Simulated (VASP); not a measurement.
# C in VASP: further runs

The runs below take C through single point, with PBE.

Program: VASP 6.6.1. These are calculated values, not measurements. Logs are shortened: lines on timing, memory, paths and dates and some standing lists are left out, and cuts for length are marked.

### Step 1. Starting point

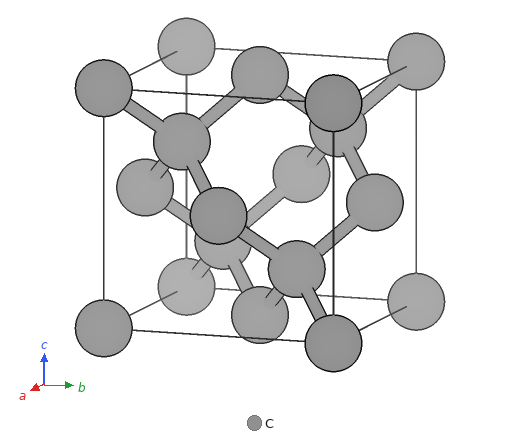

The structure, seen slightly off an axis (carbon grey).

This isn't the form of C at room conditions, which is graphite.

### Step 2. Single point, PBE

INCAR

```
PREC = Accurate
ENCUT = 350
EDIFF = 1E-7
ISMEAR = 0
SIGMA = 0.02
LREAL = False
LASPH = True
NELM = 60
ALGO = Fast
ISIF = 2
LWAVE = False
LCHARG = False
GGA = PE
NBANDS = 11
```

KPOINTS

```
regular mesh
0
Gamma
  14 14 14
```

POSCAR

```
C                                       
1.0
   -0.0000000000      1.7544058161      1.7544058161
    1.7544058161      0.0000000000      1.7544058161
    1.7544058161      1.7544058161     -0.0000000000
  C             
     2
Direct
     0.0000000000000000    0.0000000000000000    0.0000000000000000
     0.2500000000000000    0.2500000000000000    0.2500000000000000
```

Potentials or basis: VASP PAW PBE potentials, release 64 (C).

The run is started by

```sh
$ cat potpaw_PBE.64/C/POTCAR > POTCAR
$ mpirun -np 1 vasp_std > vasp.out
```

OUTCAR:

```text
PREC = Accurate
   ENCUT = 350
   EDIFF = 1E-7
   ISMEAR = 0
   LREAL = False
   LASPH = True
   NELM = 60
   ISIF = 2
   GGA = PE

 ion  position               nearest neighbor table
   1  0.000  0.000  0.000-   2 1.52   2 1.52   2 1.52   2 1.52
   2  0.250  0.250  0.250-   1 1.52   1 1.52   1 1.52   1 1.52

  LATTYP: Found a face centered cubic cell.
 ALAT       =     3.5088116322

  Lattice vectors:

 A1 = (   0.0000000000,   1.7544058161,   1.7544058161)
 A2 = (   1.7544058161,   0.0000000000,   1.7544058161)
 A3 = (   1.7544058161,   1.7544058161,   0.0000000000)

Analysis of symmetry for initial positions (statically):
=====================================================================
 Subroutine PRICEL returns:
 Original cell was already a primitive cell.

 Routine SETGRP: Setting up the symmetry group for a
 face centered cubic supercell.

 Subroutine GETGRP returns: Found 48 space group operations
 (whereof 24 operations were pure point group operations)
 out of a pool of 48 trial point group operations.

The static configuration has the point symmetry T_d .
 The point group associated with its full space group is O_h .

Analysis of symmetry for dynamics (positions and initial velocities):
=====================================================================
 Subroutine PRICEL returns:
 Original cell was already a primitive cell.

 Routine SETGRP: Setting up the symmetry group for a
 face centered cubic supercell.

 Subroutine GETGRP returns: Found 48 space group operations
 (whereof 24 operations were pure point group operations)
 out of a pool of 48 trial point group operations.

The dynamic configuration has the point symmetry T_d .
 The point group associated with its full space group is O_h .

 Subroutine INISYM returns: Found 48 space group operations
 (whereof 24 operations are pure point group operations),
 and found     1 'primitive' translations

----------------------------------------------------------------------------------------

                                     Primitive cell

  volume of cell :      10.7999

  direct lattice vectors                    reciprocal lattice vectors
     0.000000000  1.754405816  1.754405816    -0.284996775  0.284996775  0.284996775
     1.754405816  0.000000000  1.754405816     0.284996775 -0.284996775  0.284996775
     1.754405816  1.754405816  0.000000000     0.284996775  0.284996775 -0.284996775

  length of vectors
     2.481104499  2.481104499  2.481104499     0.493628895  0.493628895  0.493628895

  position of ions in fractional coordinates (direct lattice)
     0.000000000  0.000000000  0.000000000
     0.250000000  0.250000000  0.250000000

  ion indices of the primitive-cell ions
   primitive index   ion index
                 1           1
                 2           2

----------------------------------------------------------------------------------------

 KPOINTS: regular mesh

Automatic generation of k-mesh.
 Grid dimensions read from file:
 generate k-points for:   14   14   14

 Generating k-lattice:

  Cartesian coordinates                     Fractional coordinates (reciprocal lattice)
    -0.020356913  0.020356913  0.020356913     0.071428571  0.000000000  0.000000000
     0.020356913 -0.020356913  0.020356913     0.000000000  0.071428571  0.000000000
     0.020356913  0.020356913 -0.020356913     0.000000000  0.000000000  0.071428571

  Length of vectors
     0.035259207  0.035259207  0.035259207

  Shift w.r.t. Gamma in fractional coordinates (k-lattice)
     0.000000000  0.000000000  0.000000000

 Subroutine IBZKPT returns following result:
 ===========================================

 Found    104 irreducible k-points:

 Following reciprocal coordinates:
            Coordinates               Weight
  0.000000  0.000000  0.000000      1.000000
  0.071429  0.000000  0.000000      8.000000
  0.142857  0.000000  0.000000      8.000000
  0.214286  0.000000  0.000000      8.000000
  0.285714  0.000000  0.000000      8.000000
  0.357143  0.000000  0.000000      8.000000
[... 16 lines left out ...]
  0.214286  0.142857  0.000000     24.000000
  0.285714  0.142857  0.000000     24.000000
 [... further k-points ...]
   k-points           NKPTS =    104   k-points in BZ     NKDIM =    104   number of bands    NBANDS=     11
   number of dos      NEDOS =    301   number of ions     NIONS =      2
   total plane-waves  NPLWV =   4096
   dimension x,y,z NGX =    16 NGY =   16 NGZ =   16
   dimension x,y,z NGXF=    32 NGYF=   32 NGZF=   32
   ions per type =               2
   NGX,Y,Z   is equivalent  to a cutoff of  10.72, 10.72, 10.72 a.u.
   NGXF,Y,Z  is equivalent  to a cutoff of  21.44, 21.44, 21.44 a.u.
 SYSTEM =  unknown system
   PREC   = accura    normal or accurate (medium, high low for compatibility)
   ISTART =      0    job   : 0-new  1-cont  2-samecut
   ICHARG =      2    charge: 1-file 2-atom 10-const
   ISPIN  =      1    spin polarized calculation?
   LNONCOLLINEAR =      F non collinear calculations
   LSORBIT =      F    spin-orbit coupling
   LASPH  =      T    aspherical Exc in radial PAW
   ENCUT  =  350.0 eV  25.72 Ry    5.07 a.u.   3.78  3.78  3.78*2*pi/ulx,y,z
   NELM   =     60;   NELMIN=  2; NELMDL= -5     # of ELM steps
   EDIFF  = 0.1E-06   stopping-criterion for ELM
   LREAL  =      F    real-space projection
   EDIFFG = 0.1E-05   stopping-criterion for IOM
   NSW    =      0    number of steps for IOM
   IBRION =     -1    ionic relax: 0-MD 1-quasi-New 2-CG
   NFREE  =      0    steps in history (QN), initial steepest desc. (CG)
   ISIF   =      2    stress and relaxation
   ISYM   =      2    0-nonsym 1-usesym 2-fastsym
   POTIM  = 0.5000    time-step for ionic-motion
   TEBEG  =    0.0;   TEEND  =   0.0 temperature during run
   PSTRESS=    0.0 pullay stress
   NELECT =       8.0000    total number of electrons
   NUPDOWN=      -1.0000    fix difference up-down
   EMIN   =  10.00;   EMAX   =-10.00  energy-range for DOS
   EFERMI =   0.00;   METHOD = LEGACY
   ISMEAR =     0;   SIGMA  =   0.02  broadening in eV -4-tet -1-fermi 0-gaus
   EFERMI_NEDOS =   21; number of points for ismear=-14 and -15
   IALGO  =     68    algorithm
   IMIX   =      4    mixing-type and parameters
     AMIX     =   0.40;   BMIX     =  1.00
     AMIX_MAG =   1.60;   BMIX_MAG =  1.00
  volume/ion in A,a.u.               =       5.40        36.44
  Fermi-wavevector in a.u.,A,eV,Ry     =   1.481260  2.799176 29.852987  2.194133
  Thomas-Fermi vector in A             =   2.595193
   LORBIT       =      0    0 simple, 1 ext, 2 COOP (PROOUT), +10 PAW based schemes
   GGA     = PE    functional components
   LHFCALC =     F    Hartree Fock is set to
   AEXX    =    0.0000 exact exchange contribution
   IVDW    =     0    specifies the selected vdW correction
   LEPSILON=     F    determine dielectric tensor
   LRPA    =     F    only Hartree local field effects (RPA)
 non-spin polarized calculation
 RMM-DIIS sequential band-by-band and
 Gauss-broadening in eV      SIGMA  =   0.02
  energy-cutoff  :      350.00
  volume of cell :       10.80
 maximum number of plane-waves:       170
   NGX =  7   NGY =  7   NGZ =  7

 number of electron       8.0000000 magnetization

 Free energy of the ion-electron system (eV)
  ---------------------------------------------------
  entropy T*S    EENTRO =        -0.00000000
  ext. energy  EPLUGINS =         0.00000000
  ---------------------------------------------------
  free energy    TOTEN  =       -18.17805831 eV

  energy without entropy =      -18.17805831  energy(sigma->0) =      -18.17805831

 E-fermi :  10.6399     XC(G=0): -13.5002

 val. band max:       10.4499387516   @ k =   0.0000   0.0000   0.0000
 cond. band min:      14.7053873117   @ k =   0.3571   0.3571   0.0000
 fundamental gap:      4.2554485601
 Fermi energy:        10.6399068510

 k-point     1 :       0.0000    0.0000    0.0000
  band No.  band energies     occupation
      1     -11.7062      2.00000
      2      10.4499      2.00000
      3      10.4499      2.00000
      4      10.4499      2.00000
      5      16.2020      0.00000
      6      16.2020      0.00000
      7      16.2020      0.00000
      8      24.8979      0.00000
      9      30.3814      0.00000
     10      37.5447      0.00000
     11      37.5447      0.00000

 k-point     2 :       0.0714    0.0000    0.0000
  band No.  band energies     occupation
      1     -11.5601      2.00000
      2       9.4775      2.00000
      3      10.1936      2.00000
      4      10.1936      2.00000
      5      16.5395      0.00000
      6      16.5395      0.00000
      7      16.8042      0.00000
      8      24.9989      0.00000
      9      30.6350      0.00000
     10      35.6505      0.00000
     11      35.6505      0.00000

 k-point     3 :       0.1429    0.0000    0.0000
  band No.  band energies     occupation
      1     -11.1230      2.00000
      2       7.3628      2.00000
      3       9.6028      2.00000
      4       9.6028      2.00000
      5      17.3283      0.00000
      6      17.3283      0.00000
      7      17.8909      0.00000
      8      25.2954      0.00000
      9      31.2335      0.00000
     10      34.0328      0.00000
     11      34.0328      0.00000
[... 267 lines left out ...]
 k-point    23 :       0.2143    0.1429    0.0000
  band No.  band energies     occupation
      1     -10.3978      2.00000
      2       6.5061      2.00000
      3       7.5388      2.00000
      4       8.3793      2.00000
      5      15.8714      0.00000
      6      20.1538      0.00000
      7      20.1667      0.00000
      8      23.7375      0.00000
      9      31.0958      0.00000
     10      32.2835      0.00000
     11      37.7839      0.00000

 k-point    24 :       0.2857    0.1429    0.0000
  band No.  band energies     occupation
      1      -9.5837      2.00000
      2       4.2229      2.00000
      3       6.9704      2.00000
      4       7.7854      2.00000
      5      16.5726      0.00000
      6      20.9368      0.00000
      7      20.9595      0.00000
      8      23.3670      0.00000
      9      31.6927      0.00000
     10      32.6821      0.00000
     11      37.3154      0.00000

 [... further k-points ...]

------------------------ aborting loop because EDIFF is reached ----------------------------------------

  FORCE on cell =-STRESS in cart. coord.  units (eV):
  Direction    XX          YY          ZZ          XY          YZ          ZX
  --------------------------------------------------------------------------------------
  -------------------------------------------------------------------------------------
  Total        1.0232188      1.0232188      1.0232188     -0.0000000     -0.0000000     -0.0000000
  in kB      151.7955111    151.7955111    151.7955111     -0.0000000     -0.0000000     -0.0000000
  external PRESSURE =     151.7955111 kB  Pullay stress =       0.0000000 kB

 VOLUME and BASIS-vectors are now :
 -----------------------------------------------------------------------------
  energy-cutoff  :      350.00
  volume of cell :       10.80
      direct lattice vectors                 reciprocal lattice vectors
     0.000000000  1.754405816  1.754405816    -0.284996775  0.284996775  0.284996775
     1.754405816  0.000000000  1.754405816     0.284996775 -0.284996775  0.284996775
     1.754405816  1.754405816  0.000000000     0.284996775  0.284996775 -0.284996775

 POSITION                                       TOTAL-FORCE (eV/Angst)
 -----------------------------------------------------------------------------------
      0.00000      0.00000      0.00000         0.000000      0.000000      0.000000
      0.87720      0.87720      0.87720        -0.000000     -0.000000     -0.000000
 -----------------------------------------------------------------------------------
    total drift:                                0.000000      0.000000      0.000000

  FREE ENERGIE OF THE ION-ELECTRON SYSTEM (eV)
  ---------------------------------------------------
  free  energy   TOTEN  =       -18.1780583141 eV

  energy  without entropy=      -18.1780583141  energy(sigma->0) =      -18.17805831
```

It took 3 s on 1 thread of Intel Xeon 6975P-C (Granite Rapids), shared host; peak memory 0.11 GiB.

The run converged, but a check on its numbers failed (symmetry, net force, bounds or a known fault of this set-up), so they aren't taken as properties of the crystal.

Caveat: the cutoff lies under the usual one of these potentials, so the numbers hold a large basis-set error.

(Continued in part 2 of 2.)

A second look at the settings:

A setting needs another look in the VASP run above. ENCUT = 350 eV lies below the default cutoff (ENMAX) of the C potential. An incomplete basis shows most in the stress, where it acts as a false pressure (Pulay stress), and so also in a relaxed cell. The usual choice for stresses is about 1.3 times the largest ENMAX.

So the calculation was run again with this line in the INCAR, and nothing else changed:

```
ENCUT = 520
```

|  | first run | second run |
| --- | --- | --- |
| pressure (GPa) | 15.18 | 26.30 |

With the change the pressure rises by 11.12 GPa. As far as this setting goes, the second run's values are the better ones. The other settings and the input cell are as before, and weren't tested.

Both runs used VASP 6.6.1, the later one in a build with local bug fixes that don't change this comparison. The second took 4.7 s on one core of an Intel Xeon 6975P-C, on a shared host.
